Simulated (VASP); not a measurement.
Ga2AsN: geometry relaxation (part 5 of 6)

Ga2AsN (Cm, 16 atoms in the cell); Kohn-Sham DFT of a periodic cell, LDA, VASP PAW LDA potentials, recommended, no spin polarisation (VASP 6.6.1); cutoff 300 eV, 2×2×2 k-mesh, Gaussian smearing of 0.02 eV. 

Geometry of the input (Å; fractional positions):
```
-2.5643  -5.1286  2.5643
2.5643  2.5643  5.1286
-5.1286  5.1286  0.0000
Ga 0.0000  0.0000  0.0000
Ga -0.0000  0.0000  0.5000
Ga 0.5000  0.2500  0.3750
Ga 0.0000  0.5000  0.2500
Ga 0.5000  0.7500  0.1250
Ga 0.5000  0.2500  0.8750
Ga -0.0000  0.5000  0.7500
Ga 0.5000  0.7500  0.6250
N  0.1250  0.1875  0.2812
N  0.6250  0.4375  0.1563
N  0.1250  0.1875  0.7812
N  0.6250  0.4375  0.6563
As 0.1250  0.6875  0.0312
As 0.1250  0.6875  0.5312
As 0.6250  0.9375  0.4062
As 0.6250  0.9375  0.9062
```

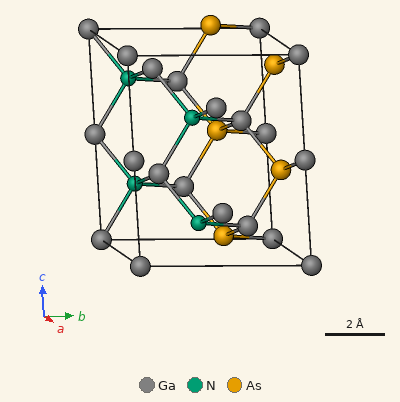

The geometry at step 0, counting from 0 (ball-and-stick view of the cell of the calculation, seen slightly off an axis).

### Parts of OUTCAR, continued
```
     52      -0.9607      2.00000
     53      -0.7979      2.00000
     54      -0.3591      2.00000
     55       0.1609      2.00000
     56       0.7762      2.00000
     57       1.2265      2.00000
     58       1.2790      2.00000
     59       1.7660      2.00000
     60       1.9020      2.00000
     61       2.1653      2.00000
     62       2.7038      2.00000
     63       2.7225      2.00000
     64       2.8018      2.00000
     65       2.8612      2.00000
     66       3.5428      2.00000
     67       3.5550      2.00000
     68       3.8440      2.00000
     69       4.0463      2.00000
     70       4.5744      2.00000
     71       5.2851      2.00000
     72       6.6082      0.00000
     73       6.8975      0.00000
     74       7.3119      0.00000
     75       7.6444      0.00000
     76       7.8675      0.00000
     77       8.2405      0.00000
     78       8.4903      0.00000
     79       8.8107      0.00000
     80       9.3237      0.00000
     81       9.4157      0.00000
     82       9.7597      0.00000
     83      10.2274      0.00000
     84      10.4482      0.00000

 k-point     5 :      -0.0000    0.0000    0.5000
  band No.  band energies     occupation
      1     -10.7625      2.00000
      2     -10.7625      2.00000
      3     -10.5124      2.00000
      4     -10.5124      2.00000
      5      -9.3419      2.00000
      6      -9.3419      2.00000
      7      -9.3226      2.00000
      8      -9.3226      2.00000
      9      -9.2749      2.00000
     10      -9.2749      2.00000
     11      -9.2330      2.00000
     12      -9.2330      2.00000
     13      -9.2238      2.00000
     14      -9.2238      2.00000
     15      -9.1992      2.00000
     16      -9.1992      2.00000
     17      -9.1862      2.00000
     18      -9.1862      2.00000
     19      -9.1507      2.00000
     20      -9.1507      2.00000
     21      -9.1490      2.00000
     22      -9.1490      2.00000
     23      -9.1260      2.00000
     24      -9.1260      2.00000
     25      -9.0912      2.00000
     26      -9.0912      2.00000
     27      -9.0785      2.00000
     28      -9.0785      2.00000
     29      -9.0732      2.00000
     30      -9.0732      2.00000
     31      -9.0562      2.00000
     32      -9.0562      2.00000
     33      -9.0437      2.00000
     34      -9.0437      2.00000
     35      -9.0354      2.00000
     36      -9.0354      2.00000
     37      -9.0173      2.00000
     38      -9.0173      2.00000
     39      -9.0047      2.00000
     40      -9.0047      2.00000
     41      -8.4993      2.00000
     42      -8.4993      2.00000
     43      -7.4938      2.00000
     44      -7.4938      2.00000
     45      -5.8073      2.00000
     46      -5.8073      2.00000
     47      -4.8201      2.00000
     48      -4.8201      2.00000
     49      -1.6797      2.00000
     50      -1.6797      2.00000
     51      -1.3697      2.00000
     52      -1.3697      2.00000
     53      -1.0843      2.00000
     54      -1.0843      2.00000
     55       0.4989      2.00000
     56       0.4989      2.00000
     57       0.7349      2.00000
     58       0.7349      2.00000
     59       1.7710      2.00000
     60       1.7710      2.00000
     61       2.1442      2.00000
     62       2.1442      2.00000
     63       2.7941      2.00000
     64       2.7941      2.00000
     65       3.1752      2.00000
     66       3.1752      2.00000
     67       3.5856      2.00000
     68       3.5856      2.00000
     69       4.0341      2.00000
     70       4.0341      2.00000
     71       4.9107      2.00000
     72       4.9107      2.00000
     73       7.8377      0.00000
     74       7.8377      0.00000
     75       8.5756      0.00000
     76       8.5756      0.00000
     77       9.2795      0.00000
     78       9.2795      0.00000
     79       9.7362      0.00000
     80       9.7362      0.00000
     81      10.3434      0.00000
     82      10.3434      0.00000
     83      10.7895      0.00000
     84      10.7895      0.00000

 k-point     6 :       0.5000    0.0000    0.5000
  band No.  band energies     occupation
      1     -10.6901      2.00000
      2     -10.6901      2.00000
      3     -10.5628      2.00000
      4     -10.5628      2.00000
      5      -9.3645      2.00000
      6      -9.3645      2.00000
      7      -9.3208      2.00000
      8      -9.3208      2.00000
      9      -9.2467      2.00000
     10      -9.2467      2.00000
     11      -9.2222      2.00000
     12      -9.2222      2.00000
     13      -9.2158      2.00000
     14      -9.2158      2.00000
     15      -9.2082      2.00000
     16      -9.2082      2.00000
     17      -9.1883      2.00000
     18      -9.1883      2.00000
     19      -9.1607      2.00000
     20      -9.1607      2.00000
     21      -9.1385      2.00000
     22      -9.1385      2.00000
     23      -9.1171      2.00000
     24      -9.1171      2.00000
     25      -9.0995      2.00000
     26      -9.0995      2.00000
     27      -9.0842      2.00000
     28      -9.0842      2.00000
     29      -9.0741      2.00000
     30      -9.0741      2.00000
     31      -9.0651      2.00000
     32      -9.0651      2.00000
     33      -9.0437      2.00000
     34      -9.0437      2.00000
     35      -9.0344      2.00000
     36      -9.0344      2.00000
     37      -9.0157      2.00000
     38      -9.0157      2.00000
     39      -8.9979      2.00000
     40      -8.9979      2.00000
     41      -8.2741      2.00000
     42      -8.2741      2.00000
     43      -7.8168      2.00000
     44      -7.8168      2.00000
     45      -5.6471      2.00000
     46      -5.6471      2.00000
     47      -5.2495      2.00000
     48      -5.2495      2.00000
     49      -1.7079      2.00000
     50      -1.7079      2.00000
     51      -1.3154      2.00000
     52      -1.3154      2.00000
     53      -0.4235      2.00000
     54      -0.4235      2.00000
     55       0.2830      2.00000
     56       0.2830      2.00000
     57       0.9734      2.00000
     58       0.9734      2.00000
     59       1.6287      2.00000
     60       1.6287      2.00000
     61       2.3050      2.00000
     62       2.3050      2.00000
     63       2.8045      2.00000
     64       2.8045      2.00000
     65       3.4411      2.00000
     66       3.4411      2.00000
     67       3.8348      2.00000
     68       3.8348      2.00000
     69       4.0986      2.00000
     70       4.0986      2.00000
     71       4.3267      2.00000
     72       4.3267      2.00000
     73       7.8411      0.00000
     74       7.8411      0.00000
     75       8.2654      0.00000
     76       8.2654      0.00000
     77       9.3846      0.00000
     78       9.3846      0.00000
     79       9.6235      0.00000
     80       9.6235      0.00000
     81       9.8804      0.00000
     82       9.8804      0.00000
     83      10.4280      0.00000
     84      10.4280      0.00000

 k-point     7 :      -0.0000    0.5000    0.5000
  band No.  band energies     occupation
      1     -10.7437      2.00000
      2     -10.7437      2.00000
      3     -10.5135      2.00000
      4     -10.5135      2.00000
      5      -9.3445      2.00000
      6      -9.3445      2.00000
      7      -9.3272      2.00000
      8      -9.3272      2.00000
      9      -9.2812      2.00000
     10      -9.2812      2.00000
     11      -9.2459      2.00000
     12      -9.2459      2.00000
     13      -9.2032      2.00000
     14      -9.2032      2.00000
     15      -9.2000      2.00000
     16      -9.2000      2.00000
     17      -9.1769      2.00000
     18      -9.1769      2.00000
     19      -9.1641      2.00000
     20      -9.1641      2.00000
     21      -9.1399      2.00000
     22      -9.1399      2.00000
     23      -9.1282      2.00000
     24      -9.1282      2.00000
     25      -9.0906      2.00000
     26      -9.0906      2.00000
     27      -9.0823      2.00000
     28      -9.0823      2.00000
     29      -9.0732      2.00000
     30      -9.0732      2.00000
     31      -9.0544      2.00000
     32      -9.0544      2.00000
     33      -9.0467      2.00000
     34      -9.0467      2.00000
     35      -9.0371      2.00000
     36      -9.0371      2.00000
     37      -9.0131      2.00000
     38      -9.0131      2.00000
     39      -9.0033      2.00000
     40      -9.0033      2.00000
     41      -8.3023      2.00000
     42      -8.3023      2.00000
     43      -7.5917      2.00000
     44      -7.5917      2.00000
     45      -6.2995      2.00000
     46      -6.2995      2.00000
     47      -4.7606      2.00000
     48      -4.7606      2.00000
     49      -1.6767      2.00000
     50      -1.6767      2.00000
     51      -1.0510      2.00000
     52      -1.0510      2.00000
     53      -0.3487      2.00000
     54      -0.3487      2.00000
     55       0.3899      2.00000
     56       0.3899      2.00000
     57       0.9864      2.00000
     58       0.9864      2.00000
     59       1.3617      2.00000
     60       1.3617      2.00000
     61       2.1427      2.00000
     62       2.1427      2.00000
     63       2.3753      2.00000
     64       2.3753      2.00000
     65       3.0790      2.00000
     66       3.0790      2.00000
     67       3.5369      2.00000
     68       3.5369      2.00000
     69       4.1575      2.00000
     70       4.1575      2.00000
     71       4.8855      2.00000
     72       4.8855      2.00000
     73       8.3219      0.00000
     74       8.3219      0.00000
     75       8.5895      0.00000
     76       8.5895      0.00000
     77       9.1910      0.00000
     78       9.1910      0.00000
     79       9.5628      0.00000
     80       9.5628      0.00000
     81      10.1796      0.00000
     82      10.1796      0.00000
     83      10.5626      0.00000
     84      10.5626      0.00000

 k-point     8 :       0.5000    0.5000    0.5000
  band No.  band energies     occupation
      1     -10.6782      2.00000
      2     -10.6782      2.00000
      3     -10.5607      2.00000
      4     -10.5607      2.00000
      5      -9.3588      2.00000
      6      -9.3588      2.00000
      7      -9.3319      2.00000
      8      -9.3319      2.00000
      9      -9.2583      2.00000
     10      -9.2583      2.00000
     11      -9.2330      2.00000
     12      -9.2330      2.00000
     13      -9.2111      2.00000
     14      -9.2111      2.00000
     15      -9.2047      2.00000
     16      -9.2047      2.00000
     17      -9.1681      2.00000
     18      -9.1681      2.00000
     19      -9.1554      2.00000
     20      -9.1554      2.00000
     21      -9.1380      2.00000
     22      -9.1380      2.00000
     23      -9.1170      2.00000
     24      -9.1170      2.00000
     25      -9.0940      2.00000
     26      -9.0940      2.00000
     27      -9.0917      2.00000
     28      -9.0917      2.00000
     29      -9.0796      2.00000
     30      -9.0796      2.00000
     31      -9.0615      2.00000
     32      -9.0615      2.00000
     33      -9.0499      2.00000
     34      -9.0499      2.00000
     35      -9.0295      2.00000
     36      -9.0295      2.00000
     37      -9.0137      2.00000
     38      -9.0137      2.00000
     39      -8.9980      2.00000
     40      -8.9980      2.00000
     41      -8.1683      2.00000
     42      -8.1683      2.00000
     43      -7.7403      2.00000
     44      -7.7403      2.00000
     45      -6.1129      2.00000
     46      -6.1129      2.00000
     47      -5.4027      2.00000
     48      -5.4027      2.00000
     49      -1.4921      2.00000
     50      -1.4921      2.00000
     51      -0.8696      2.00000
     52      -0.8696      2.00000
     53      -0.1806      2.00000
     54      -0.1806      2.00000
     55       0.3361      2.00000
     56       0.3361      2.00000
     57       1.0128      2.00000
     58       1.0128      2.00000
     59       1.8421      2.00000
     60       1.8421      2.00000
     61       2.3326      2.00000
     62       2.3326      2.00000
     63       2.5741      2.00000
     64       2.5741      2.00000
     65       3.1743      2.00000
     66       3.1743      2.00000
     67       3.5963      2.00000
     68       3.5963      2.00000
     69       4.0212      2.00000
     70       4.0212      2.00000
     71       4.4798      2.00000
     72       4.4798      2.00000
     73       8.2348      0.00000
     74       8.2348      0.00000
     75       8.6660      0.00000
     76       8.6660      0.00000
     77       8.9812      0.00000
     78       8.9812      0.00000
     79       9.2683      0.00000
     80       9.2683      0.00000
     81       9.5359      0.00000
     82       9.5359      0.00000
     83      10.3096      0.00000
     84      10.3096      0.00000
 [bands above 84 left out]

------------------------ aborting loop because EDIFF is reached ----------------------------------------

  FORCE on cell =-STRESS in cart. coord.  units (eV):
  Direction    XX          YY          ZZ          XY          YZ          ZX
  --------------------------------------------------------------------------------------
  -------------------------------------------------------------------------------------
  Total        0.0747647      0.0703579      0.0726299      0.0169323     -0.0181621     -0.0207611
  in kB        0.4927149      0.4636731      0.4786460      0.1115875     -0.1196920     -0.1368202
  external PRESSURE =       0.4783446 kB  Pullay stress =       0.0000000 kB

 VOLUME and BASIS-vectors are now :
 -----------------------------------------------------------------------------
  energy-cutoff  :      300.00
  volume of cell :      243.11
      direct lattice vectors                 reciprocal lattice vectors
    -2.482679215 -4.943582368  2.445184539    -0.101402683 -0.101133468  0.101541635
     2.515550148  2.518698844  5.020682242     0.049328808  0.049288253  0.149734360
    -4.898269860  4.909071163 -0.002228793    -0.127424702  0.076571737  0.025431222

 POSITION                                       TOTAL-FORCE (eV/Angst)
 -----------------------------------------------------------------------------------
     -0.03269     -0.03615      0.43445         0.007983      0.007825      0.005430
     -2.48182      2.41839      0.43334         0.007983      0.007825      0.005430
     -2.28922      0.15831      2.53385        -0.001811     -0.000395      0.016359
     -2.38145     -2.38577      4.60305         0.004503      0.004026      0.001442
     -0.19346     -0.19645      4.77289        -0.006658     -0.005766     -0.010876
     -4.73835      2.61284      2.53273        -0.001811     -0.000395      0.016359
     -4.83058      0.06876      4.60193         0.004503      0.004026      0.001442
     -2.64259      2.25809      4.77178        -0.006658     -0.005766     -0.010876
     -1.17687      1.27085      1.41804        -0.000019     -0.000993     -0.015057
     -1.22625     -1.23058      3.53636        -0.000420      0.000103      0.000261
     -3.62600      3.72539      1.41692        -0.000019     -0.000993     -0.015057
     -3.67538      1.22395      3.53525        -0.000420      0.000103      0.000261
      1.29985      1.30584      3.76174        -0.005827     -0.008183      0.006159
     -1.14928      3.76037      3.76062        -0.005827     -0.008183      0.006159
     -1.21568      1.23378      6.32170         0.002249      0.003382     -0.003718
     -3.66481      3.68832      6.32058         0.002249      0.003382     -0.003718
 -----------------------------------------------------------------------------------
    total drift:                                0.001197      0.002936      0.005189

  FREE ENERGIE OF THE ION-ELECTRON SYSTEM (eV)
  ---------------------------------------------------
  free  energy   TOTEN  =       -91.1376401940 eV

  energy  without entropy=      -91.1376401938  energy(sigma->0) =      -91.13764019

 reached required accuracy - stopping structural energy minimisation
```

### CONTCAR
```
Ga2AsN
   1.00000000000000
    -2.4826792146915699   -4.9435823676847006    2.4451845393681335
     2.5155501479406990    2.5186988441854075    5.0206822416747121
    -4.8982698595977689    4.9090711632536896   -0.0022287927637080
  Ga              N               As
     8     4     4
Direct
     0.0510855301463591    0.0616585150005634    0.0124463946295548
     0.0510855301463591    0.0616585150005634    0.5124463946295545
     0.4734141467035562    0.2742824754121689    0.3682637362447246
     0.9501676407042512    0.4541697895773879    0.2378336907323733
     0.5241322486988483    0.6954406146115069    0.1309891876842784
     0.4734141467035562    0.2742824754121689    0.8682637362447247
     0.9501676407042512    0.4541697895773879    0.7378336907323731
     0.5241322486988483    0.6954406146115069    0.6309891876842781
     0.1348015296946377    0.2169137279354259    0.2833356962923446
     0.6078861443243020    0.4083721910604383    0.1519602494107240
     0.1348015296946377    0.2169137279354259    0.7833356962923448
     0.6078861443243020    0.4083721910604383    0.6519602494107237
     0.1181005968542520    0.6917441904069599    0.0300223055842736
     0.1181005968542520    0.6917441904069599    0.5300223055842733
     0.6404121628737937    0.9474184959955488    0.4101487394217267
     0.6404121628737937    0.9474184959955488    0.9101487394217267

  0.00000000E+00  0.00000000E+00  0.00000000E+00
  0.00000000E+00  0.00000000E+00  0.00000000E+00
  0.00000000E+00  0.00000000E+00  0.00000000E+00
  0.00000000E+00  0.00000000E+00  0.00000000E+00
  0.00000000E+00  0.00000000E+00  0.00000000E+00
  0.00000000E+00  0.00000000E+00  0.00000000E+00
  0.00000000E+00  0.00000000E+00  0.00000000E+00
  0.00000000E+00  0.00000000E+00  0.00000000E+00
  0.00000000E+00  0.00000000E+00  0.00000000E+00
  0.00000000E+00  0.00000000E+00  0.00000000E+00
  0.00000000E+00  0.00000000E+00  0.00000000E+00
  0.00000000E+00  0.00000000E+00  0.00000000E+00
  0.00000000E+00  0.00000000E+00  0.00000000E+00
  0.00000000E+00  0.00000000E+00  0.00000000E+00
  0.00000000E+00  0.00000000E+00  0.00000000E+00
  0.00000000E+00  0.00000000E+00  0.00000000E+00
```

### Trajectory as extended XYZ (Å, eV, eV/Å), 13 of the 24 frames kept, from step=0 to step=23
```
16
Lattice="-2.5643 -5.1286 2.5643 2.5643 2.5643 5.1286 -5.1286 5.1286 0.0000" Properties=species:S:1:pos:R:3:forces:R:3 step=0 energy=-83.72917
Ga    0.0000    0.0000    0.0000    0.0501   0.0580   4.7869
Ga   -2.5643    2.5643    0.0000    0.0501   0.0580   4.7869
Ga   -2.5643    0.0000    2.5643    2.4717   2.4864   2.3856
Ga    0.0000    2.5643    2.5643   -0.0274  -0.0185  -4.7256
Ga    0.0000    0.0000    5.1286   -2.3659  -2.3588  -2.3851
Ga   -5.1286    2.5643    2.5643    2.4717   2.4864   2.3856
Ga   -2.5643    5.1286    2.5643   -0.0274  -0.0185  -4.7256
Ga   -2.5643    2.5643    5.1286   -2.3659  -2.3588  -2.3851
N    -1.2821    1.2821    1.2821    0.0665   0.0371   0.1749
N    -1.2821   -1.2821    3.8464    0.0065  -0.0023  -0.0485
N    -3.8464    3.8464    1.2821    0.0665   0.0371   0.1749
N    -3.8464    1.2821    3.8464    0.0065  -0.0023  -0.0485
As    1.2821    1.2821    3.8464   -0.1328  -0.1263  -0.4037
As   -1.2821    3.8464    3.8464   -0.1328  -0.1263  -0.4037
As   -1.2821    1.2821    6.4107   -0.0686  -0.0756   0.2155
As   -3.8464    3.8464    6.4107   -0.0686  -0.0756   0.2155
```

(Continued in part 6 of 6.)

Run time: the LDA cell relaxation behind this (16 atoms in its input) took 3.9 min of wall time on 8 MPI ranks of Intel Xeon Platinum 8488C (Sapphire Rapids). Launch command: `mpirun -np 8 vasp_std > vasp.out`. The host was shared with other jobs.

Follow-up:

A setting needs another look in the VASP run above. ENCUT = 300 eV lies below the default cutoff (ENMAX) of the N potential. An incomplete basis shows most in the stress, where it acts as a false pressure (Pulay stress), and so also in a relaxed cell. The usual choice for stresses is about 1.3 times the largest ENMAX.

The run was repeated with this line in the INCAR, and nothing else changed:

```
ENCUT = 520
```

|  | first run | second run |
| --- | --- | --- |
| relaxed volume per atom (Å³) | 15.19 | 15.87 |
| relaxed length of the first cell vector (Å) | 6.048 | 6.122 |
| relaxed length of the second cell vector (Å) | 6.155 | 6.266 |
| relaxed length of the third cell vector (Å) | 6.935 | 7.024 |

With the change the relaxed volume per atom grows by 0.68 Å³ (4.5 %). As far as this setting goes, the second run's values are the better ones. But the second run ends far from its input cell, whose plane waves it kept, so it should be relaxed again from there. The other settings and the input cell are as before, and weren't tested.

Both runs used VASP 6.6.1, the later one in a build with local bug fixes that don't change this comparison. The second took 55 min on one core of an Intel Xeon 6975P-C, on a shared host.
